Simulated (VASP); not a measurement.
## HfB$_{2}$: geometry relaxation (part 2 of 2)

The same run, continued: HfB$_{2}$ (3 atoms in the cell); Kohn-Sham DFT of a periodic cell, PBE, VASP PAW PBE potentials, recommended, no spin polarisation (VASP 6.6.1); cutoff 230 eV, 16×16×12 k-mesh, methfessel-paxton of 0.1 eV. The structure was built on a prototype by a generator; it need not be a known phase.

Geometry of the input (Å; fractional positions):
```
3.1300  0.0000  0.0000
-1.5650  2.7107  0.0000
0.0000  0.0000  3.4600
Hf 0.0000  0.0000  0.0000
B  0.3333  0.6667  0.5000
B  0.6667  0.3333  0.5000
```

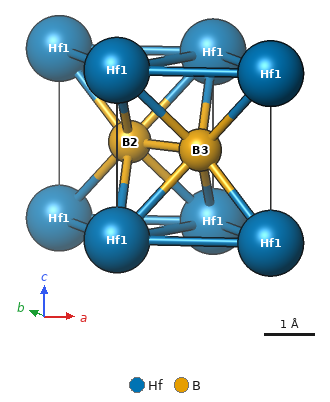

The geometry at step 2, counting from 0 (ball-and-stick view of the cell of the calculation, seen slightly off an axis; atoms are numbered from 1 in the order of the input).

Parts of OUTCAR, continued
```
  FORCE on cell =-STRESS in cart. coord.  units (eV):
  Direction    XX          YY          ZZ          XY          YZ          ZX
  --------------------------------------------------------------------------------------
  Ewald    -332.72402  -332.72402  -335.89531     0.00000     0.00000     0.00000
  Hartree    29.88753    29.88753    30.28105     0.00000    -0.00000    -0.00000
  E(xc)     -60.52388   -60.52388   -60.51778     0.00000     0.00000    -0.00000
  Local      79.81816    79.81814    83.38498    -0.00001    -0.00000    -0.00000
  n-local   -52.71473   -52.75916   -54.40437    -2.43916     0.59468     0.43427
  augment    16.78363    16.78364    16.51345     0.00001     0.00000     0.00000
  Kinetic   187.96626   193.61227   191.82469    -5.89895     2.17459     0.59456
  Fock        0.00000     0.00000     0.00000     0.00000     0.00000     0.00000
  -------------------------------------------------------------------------------------
  Total       -0.4947826     -0.4947826     -0.6018046      0.0000000      0.0000000      0.0000000
  in kB      -27.0040942    -27.0040941    -32.8451087      0.0000000      0.0000000      0.0000000
  external PRESSURE =     -28.9510990 kB  Pullay stress =       0.0000000 kB

 VOLUME and BASIS-vectors are now :
 -----------------------------------------------------------------------------
  energy-cutoff  :      230.00
  volume of cell :       29.36
      direct lattice vectors                 reciprocal lattice vectors
     3.130000000  0.000000000  0.000000000     0.319488818  0.184456955  0.000000000
    -1.565000000  2.710659510  0.000000000     0.000000000  0.368913911  0.000000000
     0.000000000  0.000000000  3.460000000     0.000000000  0.000000000  0.289017341

 POSITION                                       TOTAL-FORCE (eV/Angst)
 -----------------------------------------------------------------------------------
      0.00000      0.00000      0.00000         0.000000      0.000000      0.000000
     -0.00000      1.80711      1.73000        -0.000000      0.000000      0.000000
      1.56500      0.90355      1.73000         0.000000     -0.000000     -0.000000
 -----------------------------------------------------------------------------------
    total drift:                               -0.000000      0.000000     -0.000000

  FREE ENERGIE OF THE ION-ELECTRON SYSTEM (eV)
  ---------------------------------------------------
  free  energy   TOTEN  =       -26.1749636021 eV

  energy  without entropy=      -26.1748100649  energy(sigma->0) =      -26.17491242

--------------------------------------- Ionic step        2  -------------------------------------------

 number of electron      16.0000002 magnetization

------------------------ aborting loop because EDIFF is reached ----------------------------------------

  FORCE on cell =-STRESS in cart. coord.  units (eV):
  Direction    XX          YY          ZZ          XY          YZ          ZX
  --------------------------------------------------------------------------------------
  Ewald    -335.67282  -335.67282  -338.61677     0.00000     0.00000    -0.00000
  Hartree    29.20467    29.20467    29.72155     0.00000    -0.00000    -0.00000
  E(xc)     -60.82396   -60.82396   -60.82073     0.00000    -0.00000    -0.00000
  Local      80.53374    80.53372    83.66179    -0.00001    -0.00000    -0.00000
  n-local   -53.00597   -53.02011   -54.69764    -2.57088     0.61241     0.46077
  augment    16.71330    16.71332    16.43731     0.00002     0.00000     0.00000
  Kinetic   189.53115   195.18946   193.52547    -6.08893     2.23152     0.60617
  Fock        0.00000     0.00000     0.00000     0.00000     0.00000     0.00000
  -------------------------------------------------------------------------------------
  Total        0.8516213      0.8516213      0.7603945      0.0000000      0.0000000      0.0000000
  in kB       47.6896007     47.6896005     42.5810244      0.0000000      0.0000000      0.0000000
  external PRESSURE =      45.9867419 kB  Pullay stress =       0.0000000 kB

 VOLUME and BASIS-vectors are now :
 -----------------------------------------------------------------------------
  energy-cutoff  :      230.00
  volume of cell :       28.61
      direct lattice vectors                 reciprocal lattice vectors
     3.105096023  0.000000000  0.000000000     0.322051232  0.185936366  0.000000000
    -1.552548011  2.689092033  0.000000000     0.000000000  0.371872732 -0.000000000
    -0.000000000  0.000000000  3.426515674     0.000000000 -0.000000000  0.291841654

 POSITION                                       TOTAL-FORCE (eV/Angst)
 -----------------------------------------------------------------------------------
      0.00000      0.00000      0.00000        -0.000000     -0.000000      0.000000
     -0.00000      1.79273      1.71326        -0.000000      0.000000     -0.000000
      1.55255      0.89636      1.71326         0.000000     -0.000000      0.000000
 -----------------------------------------------------------------------------------
    total drift:                               -0.000000      0.000000      0.000000

  FREE ENERGIE OF THE ION-ELECTRON SYSTEM (eV)
  ---------------------------------------------------
  free  energy   TOTEN  =       -26.1715254385 eV

  energy  without entropy=      -26.1713847766  energy(sigma->0) =      -26.17147855

--------------------------------------- Ionic step        3  -------------------------------------------

 number of electron      16.0000000 magnetization

------------------------ aborting loop because EDIFF is reached ----------------------------------------

  FORCE on cell =-STRESS in cart. coord.  units (eV):
  Direction    XX          YY          ZZ          XY          YZ          ZX
  --------------------------------------------------------------------------------------
  Ewald    -333.90562  -333.90562  -336.98617     0.00000    -0.00000     0.00000
  Hartree    29.61195    29.61195    30.05606     0.00000    -0.00000    -0.00000
  E(xc)     -60.64406   -60.64407   -60.63913    -0.00000     0.00000    -0.00000
  Local      80.11086    80.11084    83.49927    -0.00001    -0.00000    -0.00000
  n-local   -52.83115   -52.86369   -54.52155    -2.49106     0.60171     0.44487
  augment    16.75545    16.75546    16.48280     0.00001     0.00000     0.00000
  Kinetic   188.58974   194.24086   192.50183    -5.97441     2.19708     0.59892
  Fock        0.00000     0.00000     0.00000     0.00000     0.00000     0.00000
  -------------------------------------------------------------------------------------
  Total        0.0387346      0.0387346     -0.0645996      0.0000000     -0.0000000      0.0000000
  in kB        2.1359869      2.1359869     -3.5622925      0.0000000     -0.0000000      0.0000000
  external PRESSURE =       0.2365605 kB  Pullay stress =       0.0000000 kB

 VOLUME and BASIS-vectors are now :
 -----------------------------------------------------------------------------
  energy-cutoff  :      230.00
  volume of cell :       29.05
      direct lattice vectors                 reciprocal lattice vectors
     3.119968378  0.000000000  0.000000000     0.320516069  0.185050039  0.000000000
    -1.559984189  2.701971870  0.000000000     0.000000000  0.370100078 -0.000000000
    -0.000000000  0.000000000  3.446512110     0.000000000 -0.000000000  0.290148407

 POSITION                                       TOTAL-FORCE (eV/Angst)
 -----------------------------------------------------------------------------------
      0.00000      0.00000      0.00000         0.000000     -0.000000      0.000000
     -0.00000      1.80131      1.72326        -0.000000     -0.000000      0.000000
      1.55998      0.90066      1.72326         0.000000      0.000000     -0.000000
 -----------------------------------------------------------------------------------
    total drift:                               -0.000000      0.000000      0.000000

  FREE ENERGIE OF THE ION-ELECTRON SYSTEM (eV)
  ---------------------------------------------------
  free  energy   TOTEN  =       -26.1777515691 eV

  energy  without entropy=      -26.1776030889  energy(sigma->0) =      -26.17770208

--------------------------------------- Ionic step        4  -------------------------------------------

 number of electron      16.0000000 magnetization

 Free energy of the ion-electron system (eV)
  ---------------------------------------------------
  Ewald energy   TEWEN  =     -1004.79753090
  -Hartree energ DENC   =       -89.28664402
  -exchange      EXHF   =         0.00000000
  -V(xc)+E(xc)   XCENC  =        36.25733392
  PAW double counting   =      3176.78136822    -3163.61865690
  entropy T*S    EENTRO =        -0.00016770
  eigenvalues    EBANDS =      -114.14792848
  Solvation  Ediel_sol  =         0.00000000
  ext. energy  EPLUGINS =         0.00000000
  ---------------------------------------------------
  free energy    TOTEN  =       -26.17779834 eV

  energy without entropy =      -26.17763064  energy(sigma->0) =      -26.17774244

 E-fermi :   7.9375     XC(G=0): -12.7070     alpha+bet :-16.8242

 val. band max:        7.9180747957   @ k =   0.1875   0.1875   0.0833
 cond. band min:       7.9855954799   @ k =   0.4375   0.1250   0.0000
 fundamental gap:      0.0675206841
 Fermi energy:         7.9375041803

 k-point     1 :       0.0000    0.0000    0.0000
  band No.  band energies     occupation
      1     -22.6643      2.00000
      2     -22.1448      2.00000
      3     -22.1448      2.00000
      4      -6.0511      2.00000
      5       4.8264      2.00000
      6       4.8949      2.00000
      7       4.8949      2.00000
      8       5.1754      2.00000
      9      12.0081      0.00000
     10      12.0081      0.00000
     11      12.7125      0.00000
     12      12.7125      0.00000

 k-point     2 :       0.0625   -0.0000    0.0000
  band No.  band energies     occupation
      1     -22.6591      2.00000
      2     -22.1785      2.00000
      3     -22.1522      2.00000
      4      -5.9641      2.00000
      5       4.6469      2.00000
      6       4.8940      2.00000
      7       4.9143      2.00000
      8       5.0904      2.00000
      9      11.8557      0.00000
     10      11.9461      0.00000
     11      12.1265      0.00000
     12      12.1529      0.00000

 k-point     3 :       0.1250   -0.0000    0.0000
  band No.  band energies     occupation
      1     -22.6440      2.00000
      2     -22.2727      2.00000
      3     -22.1734      2.00000
      4      -5.7089      2.00000
      5       4.0056      2.00000
      6       4.8694      2.00000
      7       4.8802      2.00000
      8       5.1486      2.00000
      9      10.9090      0.00000
     10      11.7476      0.00000
     11      11.7736      0.00000
     12      12.3489      0.00000

 k-point     4 :       0.1875   -0.0000    0.0000
  band No.  band energies     occupation
      1     -22.6210      2.00000
      2     -22.4105      2.00000
      3     -22.2044      2.00000
      4      -5.3013      2.00000
      5       3.1508      2.00000
      6       4.5896      2.00000
      7       4.8337      2.00000
      8       5.4275      2.00000
      9      10.2106      0.00000
     10      11.5346      0.00000
     11      11.6676      0.00000
     12      12.2590      0.00000

 k-point     5 :       0.2500   -0.0000    0.0000
  band No.  band energies     occupation
      1     -22.5936      2.00000
      2     -22.5687      2.00000
      3     -22.2408      2.00000
      4      -4.7637      2.00000
      5       2.2089      2.00000
      6       4.3052      2.00000
      7       4.7454      2.00000
      8       5.5684      2.00000
      9      10.0259      0.00000
     10      11.2736      0.00000
     11      11.7232      0.00000
     12      11.9025      0.00000

 [... the levels of 18 k-points are left out ...]

 k-point    24 :       0.2500    0.1875    0.0000
  band No.  band energies     occupation
      1     -22.7815      2.00000
      2     -22.5384      2.00000
      3     -22.4133      2.00000
      4      -3.2704      2.00000
      5       0.9056      2.00000
      6       2.5067      2.00000
      7       4.1307      2.00000
      8       7.3977      2.00000
      9       8.0329     -0.03939
     10       9.2954     -0.00000
     11      14.0880      0.00000
     12      14.8202      0.00000

 [... further k-points ...]

------------------------ aborting loop because EDIFF is reached ----------------------------------------

  FORCE on cell =-STRESS in cart. coord.  units (eV):
  Direction    XX          YY          ZZ          XY          YZ          ZX
  --------------------------------------------------------------------------------------
  Ewald    -333.97753  -333.97753  -336.84322     0.00000    -0.00000     0.00000
  Hartree    29.58516    29.58516    30.11683     0.00000    -0.00000    -0.00000
  E(xc)     -60.64251   -60.64252   -60.63891    -0.00000     0.00000     0.00000
  Local      80.21172    80.21171    83.30570    -0.00001    -0.00000    -0.00000
  n-local   -52.82944   -52.87013   -54.52482    -2.47716     0.60387     0.44874
  augment    16.75557    16.75558    16.48118     0.00001     0.00000     0.00000
  Kinetic   188.55457   194.19419   192.56621    -5.98386     2.19141     0.60198
  Fock        0.00000     0.00000     0.00000     0.00000     0.00000     0.00000
  -------------------------------------------------------------------------------------
  Total       -0.0015246     -0.0015246      0.0044625      0.0000000      0.0000000     -0.0000000
  in kB       -0.0840749     -0.0840749      0.2460812      0.0000000      0.0000000     -0.0000000
  external PRESSURE =       0.0259771 kB  Pullay stress =       0.0000000 kB

 VOLUME and BASIS-vectors are now :
 -----------------------------------------------------------------------------
  energy-cutoff  :      230.00
  volume of cell :       29.05
      direct lattice vectors                 reciprocal lattice vectors
     3.121509560  0.000000000  0.000000000     0.320357821  0.184958674  0.000000000
    -1.560754780  2.703306573 -0.000000000     0.000000000  0.369917349  0.000000000
    -0.000000000 -0.000000000  3.443130898     0.000000000  0.000000000  0.290433338

 POSITION                                       TOTAL-FORCE (eV/Angst)
 -----------------------------------------------------------------------------------
     -1.56075      2.70331     -0.00000         0.000000      0.000000      0.000000
     -0.00000      1.80220      1.72157         0.000000     -0.000000      0.000000
      1.56075      0.90110      1.72157        -0.000000      0.000000      0.000000
 -----------------------------------------------------------------------------------
    total drift:                               -0.000000      0.000000      0.000000

  FREE ENERGIE OF THE ION-ELECTRON SYSTEM (eV)
  ---------------------------------------------------
  free  energy   TOTEN  =       -26.1777983420 eV

  energy  without entropy=      -26.1776306405  energy(sigma->0) =      -26.17774244

 reached required accuracy - stopping structural energy minimisation
```

CONTCAR
```
HfB2
   1.00000000000000
     3.1215095598465510    0.0000000000000000    0.0000000000000000
    -1.5607547799232755    2.7033065731691339   -0.0000000000000000
    -0.0000000000000000   -0.0000000000000000    3.4431308976207933
  Hf              B
     1     2
Direct
     0.0000000000000000    1.0000000000000000    0.0000000000000000
     0.3333333300000021    0.6666666699999979    0.5000000000000000
     0.6666666699999979    0.3333333300000021    0.5000000000000000

  0.00000000E+00  0.00000000E+00  0.00000000E+00
  0.00000000E+00  0.00000000E+00  0.00000000E+00
  0.00000000E+00  0.00000000E+00  0.00000000E+00
```

Trajectory as extended XYZ (Å, eV, eV/Å), 4 frames, from step=0 to step=3
```
3
Lattice="3.1300 0.0000 0.0000 -1.5650 2.7107 0.0000 0.0000 0.0000 3.4600" Properties=species:S:1:pos:R:3:forces:R:3 step=0 energy=-26.17496
Hf    0.0000    0.0000    0.0000    0.0000   0.0000   0.0000
B     0.0000    1.8071    1.7300    0.0000   0.0000   0.0000
B     1.5650    0.9036    1.7300    0.0000   0.0000   0.0000
3
Lattice="3.1051 0.0000 0.0000 -1.5525 2.6891 0.0000 -0.0000 0.0000 3.4265" Properties=species:S:1:pos:R:3:forces:R:3 step=1 energy=-26.17153
Hf    0.0000    0.0000    0.0000    0.0000   0.0000   0.0000
B     0.0000    1.7927    1.7133    0.0000   0.0000   0.0000
B     1.5525    0.8964    1.7133    0.0000   0.0000   0.0000
3
Lattice="3.1200 0.0000 0.0000 -1.5600 2.7020 0.0000 -0.0000 0.0000 3.4465" Properties=species:S:1:pos:R:3:forces:R:3 step=2 energy=-26.17775
Hf    0.0000    0.0000    0.0000    0.0000   0.0000   0.0000
B     0.0000    1.8013    1.7233    0.0000   0.0000   0.0000
B     1.5600    0.9007    1.7233    0.0000   0.0000   0.0000
3
Lattice="3.1215 0.0000 0.0000 -1.5608 2.7033 -0.0000 -0.0000 -0.0000 3.4431" Properties=species:S:1:pos:R:3:forces:R:3 step=3 energy=-26.17780
Hf   -1.5608    2.7033    0.0000    0.0000   0.0000   0.0000
B     0.0000    1.8022    1.7216    0.0000   0.0000   0.0000
B     1.5608    0.9011    1.7216    0.0000   0.0000   0.0000
```

Summary

```json
{"quantity": "outcome", "value": "converged"}
{"quantity": "space group (tolerance 0.01 Å)", "value": "P6/mmm (191)"}
{"quantity": "electrons treated", "value": "16"}
{"quantity": "free energy", "value": "−26.1778 eV"}
{"quantity": "Fermi energy", "value": "7.938 eV"}
{"quantity": "gap on the k-point mesh", "value": "none (metallic)"}
{"quantity": "pressure", "value": "0.00 GPa"}
{"quantity": "final volume", "value": "29.05 Å³"}
{"quantity": "largest force (length of the vector) at the end", "value": "under 0.001 eV/Å"}
{"quantity": "final cell", "value": "a = 3.122 Å, b = 3.122 Å, c = 3.443 Å, α = 90.00°, β = 90.00°, γ = 120.00°"}
{"quantity": "hardware", "value": "1 thread of Intel Xeon @ 2.90GHz (Ice Lake), 64 GiB of memory available, shared host"}
{"quantity": "wall time", "value": "26 s"}
{"quantity": "peak memory", "value": "0.14 GiB"}
```

Remarks

Spin–orbit coupling is left out, which matters for Hf.

Checking the settings:

There is a fault in the input of the VASP run above. ENCUT = 230 eV lies below the default cutoff (ENMAX) of the B potential. An incomplete basis shows most in the stress, where it acts as a false pressure (Pulay stress), and so also in a relaxed cell. The usual choice for stresses is about 1.3 times the largest ENMAX.

So the calculation was run again with this line in the INCAR, all else as before:

```
ENCUT = 420
```

|  | first run | second run |
| --- | --- | --- |
| relaxed volume per atom (Å³) | 9.68 | 9.94 |
| relaxed length of the first cell vector (Å) | 3.122 | 3.143 |
| relaxed length of the third cell vector (Å) | 3.443 | 3.487 |

With the change the relaxed volume per atom grows by 0.26 Å³ (2.7 %). As far as this setting goes, the second run's values are the better ones. The other settings and the input cell are as before, and weren't tested.

Both runs used VASP 6.6.1, the later one in a build with local bug fixes that don't change this comparison. The second took 62 s on one core of an Intel Xeon 6975P-C, on a shared host.

The run was launched with:

```sh
cat potpaw_PBE.64/Hf_pv/POTCAR potpaw_PBE.64/B/POTCAR > POTCAR
mpirun -np 1 vasp_std > vasp.out
```
